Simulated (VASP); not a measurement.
**Geometry relaxation of MgO (part 1 of 3)**

The run: geometry relaxation of MgO (2 atoms in the cell). Method and program: Kohn-Sham DFT of a periodic cell, PBE, VASP PAW PBE potentials, recommended, no spin polarisation (VASP 6.6.1).

The structure derives from an entry of the Crystallography Open Database.

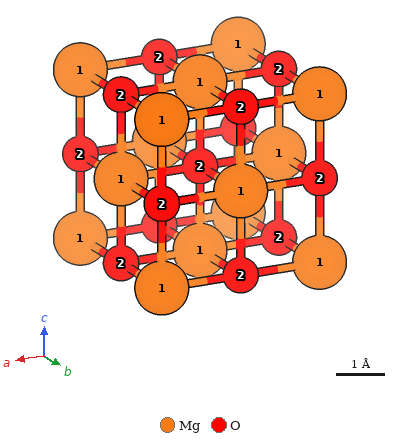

The starting structure (ball-and-stick view of the cell 4 times as large as that of the calculation, set on its symmetry axes, seen at an oblique angle; atoms are numbered from 1 in the order of the input). Near neighbours in the crystal (not all of them lie inside the picture): Mg has 6 O at 1.88 Å; O has 6 Mg at 1.88 Å.

### Key numbers

- outcome: converged
- space group (tolerance 0.01 Å): Fm-3m (225)
- electrons treated: 8
- free energy: −11.5317 eV
- Fermi energy: 8.909 eV
- gap on the k-point mesh: 8.45 eV
- pressure: 0.61 GPa
- final volume: 11.66 Å³
- largest force (length of the vector) at the end: under 0.001 eV/Å
- final cell: a = 2.545 Å, b = 2.545 Å, c = 2.545 Å, α = 60.00°, β = 60.00°, γ = 60.00°
- hardware: 1 thread of AMD EPYC (Zen 3), 64 GiB of memory available, shared host
- wall time: 57 s
- peak memory: 0.08 GiB

The volume changed by more than 5 % on the plane waves of the start, so the result carries a basis error; a second relaxation from the end is advised.

### INCAR
```
SYSTEM = MgO
PREC = Accurate
ENCUT = 200
EDIFF = 1E-7
ISMEAR = 0
SIGMA = 0.02
LREAL = .FALSE.
LASPH = .TRUE.
NELM = 80
ALGO = Fast
ISIF = 3
LWAVE = .FALSE.
LCHARG = .FALSE.
GGA = PE
IBRION = 2
NSW = 80
EDIFFG = -0.002
PSTRESS = 6.1
```

### KPOINTS
```
regular mesh
0
G
  12 12 12
  0 0 0
```

### POSCAR
```
MgO                                     
1.0
   -0.0000000000      1.8825381397      1.8825381397
    1.8825381397     -0.0000000000      1.8825381397
    1.8825381397      1.8825381397      0.0000000000
  Mg              O             
     1     1
Direct
     0.0000000000000000    0.0000000000000000    0.0000000000000000
     0.5000000000000000    0.5000000000000000    0.5000000000000000
```

Run as:
```bash
mpirun -np 1 vasp_std > vasp.out
```

### OSZICAR
```
N       E                     dE             d eps       ncg     rms          rms(c)
DAV:   1    -0.594179077075E+01   -0.59418E+01   -0.32876E+03  1488   0.408E+02
DAV:   2    -0.112807017310E+02   -0.53389E+01   -0.53389E+01  1448   0.612E+01
DAV:   3    -0.112941742255E+02   -0.13472E-01   -0.13472E-01  1576   0.291E+00
DAV:   4    -0.112941786269E+02   -0.44014E-05   -0.44014E-05  1504   0.405E-02
DAV:   5    -0.112941786276E+02   -0.67473E-09   -0.67473E-09  1552   0.280E-04    0.730E+00
RMM:   6    -0.109342098523E+02    0.35997E+00   -0.86435E-02  1152   0.231E+00    0.406E+00
RMM:   7    -0.108586306104E+02    0.75579E-01   -0.11885E-01  1152   0.292E+00    0.972E-01
RMM:   8    -0.108546692501E+02    0.39614E-02   -0.26132E-02  1152   0.143E+00    0.322E-01
RMM:   9    -0.108520495857E+02    0.26197E-02   -0.43616E-03  1152   0.546E-01    0.362E-02
RMM:  10    -0.108519671482E+02    0.82437E-04   -0.13595E-04  1152   0.112E-01    0.256E-02
RMM:  11    -0.108519467648E+02    0.20383E-04   -0.22212E-05  1152   0.437E-02    0.160E-03
RMM:  12    -0.108519464320E+02    0.33283E-06   -0.67248E-07  1135   0.827E-03    0.591E-04
RMM:  13    -0.108519470822E+02   -0.65020E-06   -0.51834E-08   827   0.218E-03    0.416E-04
RMM:  14    -0.108519475532E+02   -0.47094E-06   -0.14957E-08   792   0.106E-03    0.139E-04
RMM:  15    -0.108519475496E+02    0.35961E-08   -0.21926E-12   433   0.253E-04
   1 F= -.10801146E+02 E0= -.10801146E+02  d E =-.108011E+02
       N       E                     dE             d eps       ncg     rms          rms(c)
DAV:   1    -0.396950487556E+01    0.68824E+01   -0.49087E+02  1248   0.266E+02    0.277E+01
RMM:   2     0.102249861867E+02    0.14194E+02   -0.20093E+01  1152   0.521E+01    0.957E+00
RMM:   3     0.119703038725E+02    0.17453E+01   -0.45647E+00  1152   0.241E+01    0.188E+00
RMM:   4     0.120867161992E+02    0.11641E+00   -0.20301E-01  1152   0.588E+00    0.668E-01
RMM:   5     0.120895215766E+02    0.28054E-02   -0.22593E-02  1152   0.178E+00    0.134E-01
RMM:   6     0.120899065449E+02    0.38497E-03   -0.14622E-03  1152   0.454E-01    0.708E-02
RMM:   7     0.120899807200E+02    0.74175E-04   -0.76077E-05  1152   0.104E-01    0.211E-02
RMM:   8     0.120899805099E+02   -0.21004E-06   -0.22655E-05  1152   0.545E-02    0.290E-03
RMM:   9     0.120899761852E+02   -0.43247E-05   -0.78124E-07  1104   0.111E-02    0.633E-04
RMM:  10     0.120899762350E+02    0.49805E-07   -0.59621E-08   847   0.235E-03
   2 F= 0.12112228E+02 E0= 0.12112228E+02  d E =0.229134E+02
       N       E                     dE             d eps       ncg     rms          rms(c)
DAV:   1    -0.226340550287E+02   -0.34724E+02   -0.27630E+02  1152   0.144E+02    0.192E+01
RMM:   2    -0.128305962994E+02    0.98035E+01   -0.97422E+00  1152   0.280E+01    0.593E+00
RMM:   3    -0.115906522601E+02    0.12399E+01   -0.23383E+00  1152   0.134E+01    0.983E-01
RMM:   4    -0.114992010369E+02    0.91451E-01   -0.96320E-02  1152   0.333E+00    0.454E-01
RMM:   5    -0.114656874818E+02    0.33514E-01   -0.17721E-02  1152   0.162E+00    0.104E-01
RMM:   6    -0.114655698920E+02    0.11759E-03   -0.14731E-03  1152   0.377E-01    0.538E-02
RMM:   7    -0.114655973503E+02   -0.27458E-04   -0.77753E-05  1152   0.946E-02    0.359E-02
RMM:   8    -0.114655669562E+02    0.30394E-04   -0.81499E-05  1152   0.802E-02    0.241E-03
RMM:   9    -0.114655670413E+02   -0.85078E-07   -0.19995E-06  1147   0.156E-02    0.208E-03
RMM:  10    -0.114655669773E+02    0.63979E-07   -0.83315E-07  1140   0.854E-03
   3 F= -.11419275E+02 E0= -.11419275E+02  d E =-.618129E+00
       N       E                     dE             d eps       ncg     rms          rms(c)
DAV:   1    -0.115361170210E+02   -0.70550E-01   -0.39874E-01  1240   0.583E+00    0.721E-01
RMM:   2    -0.115239924208E+02    0.12125E-01   -0.15917E-02  1152   0.113E+00    0.204E-01
RMM:   3    -0.115231621506E+02    0.83027E-03   -0.25312E-03  1152   0.460E-01    0.385E-02
RMM:   4    -0.115231360815E+02    0.26069E-04   -0.17787E-04  1152   0.147E-01    0.171E-02
RMM:   5    -0.115231476390E+02   -0.11557E-04   -0.14008E-05  1152   0.352E-02    0.276E-03
RMM:   6    -0.115231469301E+02    0.70883E-06   -0.27035E-06  1152   0.164E-02    0.368E-03
RMM:   7    -0.115231465882E+02    0.34190E-06   -0.67917E-07  1108   0.755E-03    0.346E-04
RMM:   8    -0.115231465668E+02    0.21409E-07   -0.23160E-08   740   0.154E-03
   4 F= -.11478064E+02 E0= -.11478064E+02  d E =-.676918E+00
       N       E                     dE             d eps       ncg     rms          rms(c)
DAV:   1    -0.115362401150E+02   -0.13094E-01   -0.13809E-01  1184   0.345E+00    0.426E-01
RMM:   2    -0.115319919537E+02    0.42482E-02   -0.55386E-03  1152   0.670E-01    0.121E-01
RMM:   3    -0.115317183825E+02    0.27357E-03   -0.88502E-04  1152   0.273E-01    0.226E-02
RMM:   4    -0.115317249976E+02   -0.66151E-05   -0.60843E-05  1152   0.869E-02    0.990E-03
RMM:   5    -0.115317331429E+02   -0.81453E-05   -0.47231E-06  1152   0.206E-02    0.164E-03
RMM:   6    -0.115317326724E+02    0.47047E-06   -0.92550E-07  1132   0.965E-03    0.215E-03
RMM:   7    -0.115317325633E+02    0.10913E-06   -0.22626E-07   899   0.439E-03    0.217E-04
RMM:   8    -0.115317325460E+02    0.17353E-07   -0.77469E-09   683   0.894E-04
   5 F= -.11487345E+02 E0= -.11487345E+02  d E =-.686199E+00
       N       E                     dE             d eps       ncg     rms          rms(c)
DAV:   1    -0.115317300243E+02    0.25390E-05   -0.43568E-03  1208   0.612E-01    0.756E-02
RMM:   2    -0.115316119973E+02    0.11803E-03   -0.17465E-04  1152   0.119E-01    0.215E-02
RMM:   3    -0.115315924647E+02    0.19533E-04   -0.27977E-05  1152   0.485E-02    0.399E-03
RMM:   4    -0.115315845256E+02    0.79391E-05   -0.19407E-06  1134   0.155E-02    0.177E-03
RMM:   5    -0.115315828095E+02    0.17160E-05   -0.15459E-07   865   0.372E-03    0.285E-04
RMM:   6    -0.115315828793E+02   -0.69733E-07   -0.26339E-08   696   0.164E-03
   6 F= -.11487072E+02 E0= -.11487072E+02  d E =-.685927E+00
       N       E                     dE             d eps       ncg     rms          rms(c)
DAV:   1    -0.115316231165E+02   -0.40307E-04   -0.36860E-05  1248   0.564E-02    0.710E-03
RMM:   2    -0.115316206424E+02    0.24740E-05   -0.15373E-06  1148   0.111E-02    0.202E-03
RMM:   3    -0.115316214189E+02   -0.77646E-06   -0.24788E-07   783   0.457E-03    0.372E-04
RMM:   4    -0.115316220585E+02   -0.63958E-06   -0.16323E-08   549   0.142E-03    0.165E-04
RMM:   5    -0.115316222190E+02   -0.16049E-06   -0.43112E-10   223   0.341E-04    0.387E-05
RMM:   6    -0.115316222165E+02    0.24714E-08   -0.39104E-10   150   0.408E-04
   7 F= -.11487123E+02 E0= -.11487123E+02  d E =-.508267E-04
       N       E                     dE             d eps       ncg     rms          rms(c)
DAV:   1    -0.115317190814E+02   -0.96862E-04   -0.34281E-04  1184   0.172E-01    0.212E-02
RMM:   2    -0.115317047813E+02    0.14300E-04   -0.13746E-05  1152   0.334E-02    0.603E-03
RMM:   3    -0.115317065412E+02   -0.17599E-05   -0.22100E-06  1152   0.136E-02    0.112E-03
RMM:   4    -0.115317084012E+02   -0.18600E-05   -0.15299E-07   682   0.435E-03    0.503E-04
RMM:   5    -0.115317088733E+02   -0.47209E-06   -0.12894E-08   600   0.105E-03    0.781E-05
RMM:   6    -0.115317088533E+02    0.19905E-07   -0.13550E-10   230   0.435E-04
   8 F= -.11487244E+02 E0= -.11487244E+02  d E =-.171920E-03
       N       E                     dE             d eps       ncg     rms          rms(c)
DAV:   1    -0.115317099910E+02   -0.11177E-05   -0.10642E-07   824   0.295E-03    0.329E-04
RMM:   2    -0.115317099309E+02    0.60058E-07   -0.19874E-09   279   0.569E-04
   9 F= -.11487246E+02 E0= -.11487246E+02  d E =-.171173E-05
       N       E                     dE             d eps       ncg     rms          rms(c)
DAV:   1    -0.115317133107E+02   -0.33197E-05   -0.93431E-07  1224   0.902E-03    0.114E-03
RMM:   2    -0.115317130844E+02    0.22625E-06   -0.38703E-08   578   0.177E-03    0.325E-04
RMM:   3    -0.115317132307E+02   -0.14630E-06   -0.50179E-09   465   0.682E-04    0.661E-05
RMM:   4    -0.115317133488E+02   -0.11810E-06   -0.25696E-12    15   0.244E-04    0.620E-06
RMM:   5    -0.115317133632E+02   -0.14338E-07    0.00000E+00     0   0.246E-04
  10 F= -.11487251E+02 E0= -.11487251E+02  d E =-.704637E-05
       N       E                     dE             d eps       ncg     rms          rms(c)
DAV:   1    -0.115317196917E+02   -0.63429E-05   -0.41991E-06  1184   0.190E-02    0.235E-03
RMM:   2    -0.115317191339E+02    0.55780E-06   -0.16869E-07   593   0.369E-03    0.659E-04
RMM:   3    -0.115317194068E+02   -0.27292E-06   -0.23640E-08   576   0.142E-03    0.124E-04
RMM:   4    -0.115317196236E+02   -0.21676E-06    0.00000E+00    42   0.422E-04    0.200E-05
RMM:   5    -0.115317196588E+02   -0.35270E-07    0.00000E+00    15   0.430E-04
  11 F= -.11487261E+02 E0= -.11487261E+02  d E =-.171467E-04
       N       E                     dE             d eps       ncg     rms          rms(c)
DAV:   1    -0.115317308736E+02   -0.11250E-04   -0.16881E-05  1176   0.382E-02    0.471E-03
RMM:   2    -0.115317294996E+02    0.13740E-05   -0.67860E-07  1090   0.741E-03    0.134E-03
RMM:   3    -0.115317300265E+02   -0.52691E-06   -0.10874E-07   582   0.303E-03    0.250E-04
RMM:   4    -0.115317304445E+02   -0.41806E-06   -0.65508E-09   510   0.906E-04    0.104E-04
RMM:   5    -0.115317305507E+02   -0.10613E-06   -0.22700E-12   124   0.213E-04    0.298E-05
RMM:   6    -0.115317305509E+02   -0.23692E-09    0.00000E+00    70   0.288E-04
  12 F= -.11487280E+02 E0= -.11487280E+02  d E =-.356474E-04
       N       E                     dE             d eps       ncg     rms          rms(c)
DAV:   1    -0.115317471451E+02   -0.16594E-04   -0.66804E-05  1184   0.758E-02    0.936E-03
RMM:   2    -0.115317433935E+02    0.37516E-05   -0.26812E-06  1152   0.147E-02    0.266E-03
RMM:   3    -0.115317443709E+02   -0.97741E-06   -0.43126E-07  1039   0.603E-03    0.495E-04
RMM:   4    -0.115317452097E+02   -0.83876E-06   -0.29938E-08   571   0.192E-03    0.222E-04
RMM:   5    -0.115317454200E+02   -0.21032E-06   -0.13403E-09   325   0.465E-04    0.483E-05
RMM:   6    -0.115317454137E+02    0.63080E-08   -0.17929E-09   249   0.489E-04
  13 F= -.11487310E+02 E0= -.11487310E+02  d E =-.657248E-04
       N       E                     dE             d eps       ncg     rms          rms(c)
DAV:   1    -0.115317554418E+02   -0.10022E-04   -0.26859E-04  1176   0.152E-01    0.188E-02
RMM:   2    -0.115317438506E+02    0.11591E-04   -0.10763E-05  1152   0.295E-02    0.533E-03
RMM:   3    -0.115317454852E+02   -0.16346E-05   -0.17297E-06  1151   0.121E-02    0.992E-04
RMM:   4    -0.115317471366E+02   -0.16514E-05   -0.11955E-07   658   0.385E-03    0.444E-04
RMM:   5    -0.115317475545E+02   -0.41798E-06   -0.10023E-08   588   0.932E-04    0.693E-05
RMM:   6    -0.115317475366E+02    0.17910E-07   -0.74911E-11   208   0.391E-04
  14 F= -.11487342E+02 E0= -.11487342E+02  d E =-.982665E-04
       N       E                     dE             d eps       ncg     rms          rms(c)
DAV:   1    -0.115317400954E+02    0.74591E-05   -0.34559E-05  1216   0.545E-02    0.671E-03
RMM:   2    -0.115317378142E+02    0.22812E-05   -0.13731E-06  1147   0.105E-02    0.191E-03
RMM:   3    -0.115317385443E+02   -0.73014E-06   -0.22109E-07   744   0.432E-03    0.358E-04
RMM:   4    -0.115317391459E+02   -0.60157E-06   -0.14231E-08   546   0.134E-03    0.152E-04
RMM:   5    -0.115317392973E+02   -0.15148E-06   -0.48815E-11   197   0.314E-04    0.402E-05
RMM:   6    -0.115317392973E+02    0.34674E-10   -0.74495E-10   164   0.415E-04
  15 F= -.11487345E+02 E0= -.11487345E+02  d E =-.100963E-03
```

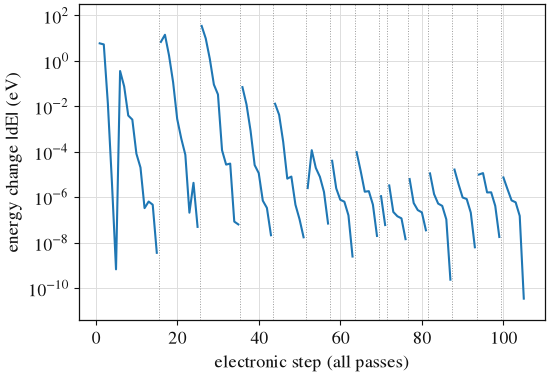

Convergence of the self-consistent field: energy change |dE| against the electronic step. Each stretch between dotted lines is the SCF of one geometry step of a relaxation. The 15 ionic steps take 2 to 15 electronic steps each. The density is held fixed in the first few steps, and dE rises again when its update begins.

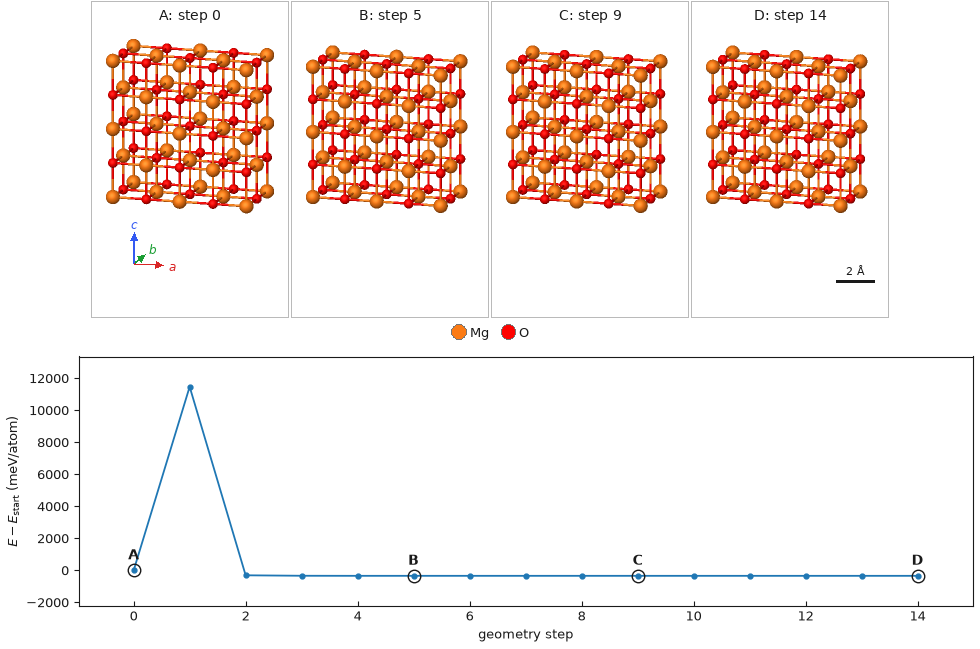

Frames of the relaxation (ball-and-stick view of the cell 4 times as large as that of the calculation, set on its symmetry axes, repeated 2 × 1 × 2, seen slightly off an axis) above the curves, on which the letters mark them (steps are counted from 0).

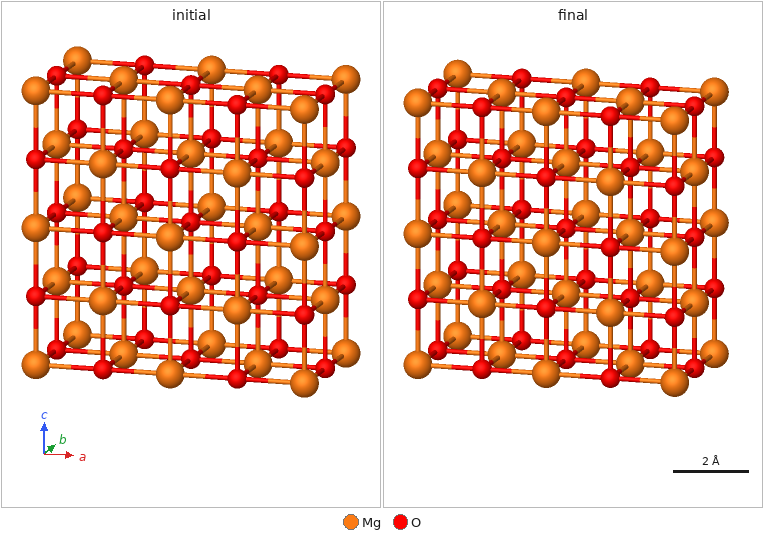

Before (left) and after (right) the relaxation, at one scale (ball-and-stick view of the cell 4 times as large as that of the calculation, set on its symmetry axes, repeated 2 × 1 × 2, seen slightly off an axis). No atom moves by more than 0.005 Å relative to the cell. The volume changes by −12.6 %, with a = b = c 3.765 → 3.600 Å (−4.4 %). Distances before and after: Mg1–O2 1.883 → 1.800 Å. The space group stays Fm-3m (No. 225). The energy falls by 340 meV per atom in 14 geometry steps. (Atoms are counted from 1 in the order of the input.)

### Parts of OUTCAR
```
SYSTEM = MgO
   PREC = Accurate
   ENCUT = 200
   EDIFF = 1E-7
   ISMEAR = 0
   LREAL = .FALSE.
   LASPH = .TRUE.
   NELM = 80
   ISIF = 3
   GGA = PE
   IBRION = 2
   NSW = 80
   EDIFFG = -0.002
   PSTRESS = 6.1

 ion  position               nearest neighbor table
   1  0.000  0.000  0.000-   2 1.88   2 1.88   2 1.88   2 1.88   2 1.88   2 1.88
   2  0.500  0.500  0.500-   1 1.88   1 1.88   1 1.88   1 1.88   1 1.88   1 1.88

  LATTYP: Found a face centered cubic cell.
 ALAT       =     3.7650762794

  Lattice vectors:

 A1 = (   0.0000000000,   1.8825381397,   1.8825381397)
 A2 = (   1.8825381397,   0.0000000000,   1.8825381397)
 A3 = (   1.8825381397,   1.8825381397,   0.0000000000)

Analysis of symmetry for initial positions (statically):
=====================================================================
 Subroutine PRICEL returns:
 Original cell was already a primitive cell.

 Routine SETGRP: Setting up the symmetry group for a
 face centered cubic supercell.

 Subroutine GETGRP returns: Found 48 space group operations
 (whereof 48 operations were pure point group operations)
 out of a pool of 48 trial point group operations.

The static configuration has the point symmetry O_h .

Analysis of symmetry for dynamics (positions and initial velocities):
=====================================================================
 Subroutine PRICEL returns:
 Original cell was already a primitive cell.

 Routine SETGRP: Setting up the symmetry group for a
 face centered cubic supercell.

 Subroutine GETGRP returns: Found 48 space group operations
 (whereof 48 operations were pure point group operations)
 out of a pool of 48 trial point group operations.

The dynamic configuration has the point symmetry O_h .

 Subroutine INISYM returns: Found 48 space group operations
 (whereof 48 operations are pure point group operations),
 and found     1 'primitive' translations
```

(Continued in part 2 of 3.)

Follow-up:

There is a fault in the input of the VASP run above. ENCUT = 200 eV lies below the default cutoff (ENMAX) of the O potential. An incomplete basis shows most in the stress, where it acts as a false pressure (Pulay stress), and so also in a relaxed cell. The usual choice for stresses is about 1.3 times the largest ENMAX.

So the calculation was run again with this line in the INCAR, all else as before:

```
ENCUT = 520
```

|  | first run | second run |
| --- | --- | --- |
| relaxed volume per atom (Å³) | 5.83 | 9.34 |
| relaxed length of the first cell vector (Å) | 2.545 | 2.978 |
| gap on the k mesh (eV) | 8.45 | 4.74 |

With the change the relaxed volume per atom grows by 3.51 Å³ (60 %) and the gap falls by 3.71 eV. As far as this setting goes, the second run's values are the better ones. But the second run ends far from its input cell, whose plane waves it kept, so it should be relaxed again from there. The other settings and the input cell are as before, and weren't tested.

Both runs used VASP 6.6.1, the later one in a build with local bug fixes that don't change this comparison. The second took 28 s on one core of an Intel Xeon 6975P-C, on a shared host.
